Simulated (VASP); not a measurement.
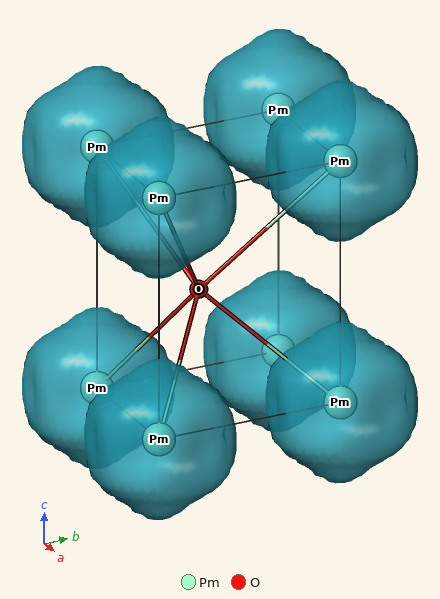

Figure 1: PmO. Isosurfaces of the magnetisation density (up minus down) at +0.15 (yellow) and −0.15 e/Å³ (cyan), seen at an oblique angle. Sticks mark near contacts.

Space group P-6m2; a generated structure, not necessarily the stable one; built by placing these elements on a known structure type; computed pressure about 31 GPa in this cell; spin-polarised.

All numbers below come from Kohn-Sham DFT of a periodic cell, PBE, VASP PAW PBE potentials, recommended (VASP 6.6.1).

### Describe the spin distribution.

The largest spin moments sit on Pm: −4.5 μB in one cell of 2 atoms, with smaller moments on O (up to +0.07 μB): parallel main moments, as the calculation's own cell holds one site of this kind. The cell of the calculation (2 atoms) carries 4.9 μB of net spin moment. Only one sign reaches the isovalue.

The PBE single point behind this (2 atoms in its input) took 23 s of wall time on one MPI rank of Intel Xeon 6975P-C (Granite Rapids). Launch command: `mpirun -np 1 vasp_std > vasp.out`. The host was shared with other jobs.

A second look at the settings:

There is a warning in the output of the VASP run above:

```
Your highest band is occupied at some k-points! Unless you are
performing a calculation for an insulator or semiconductor, without
unoccupied bands, you have included TOO FEW BANDS!! Please increase
the parameter NBANDS in file INCAR to ensure that the highest band
is unoccupied at all k-points. It is always recommended to include
a few unoccupied bands to accelerate the convergence of
molecular-dynamics runs (even for insulators or semiconductors),
since the presence of unoccupied bands improves wavefunction
prediction and helps to suppress 'band-crossings'.
```

With 14 bands the highest one wasn't always empty. A run without an empty band can't tell whether further states should be occupied, and if they should, its results are off.

The run was repeated with this line in the INCAR, and nothing else changed:

```
NBANDS = 20
```

The warning no longer appears.

|  | first run | second run |
| --- | --- | --- |
| energy per atom, σ → 0 (eV) | -8.7282 | -8.7159 |
| pressure (GPa) | 30.54 | 30.10 |
| size of the cell's net moment (μB) | 4.91 | 4.91 |

With the change the energy per atom rises by 0.0123 eV and the pressure falls by 0.44 GPa. The second run ends at a higher free energy than the first, so it may have settled in another state. The other settings and the input cell are as before, and weren't tested.

Both runs used VASP 6.6.1, the later one in a build with local bug fixes that don't change this comparison. The second took 45 s on one core of an Intel Xeon Platinum 8259CL, on a shared host.
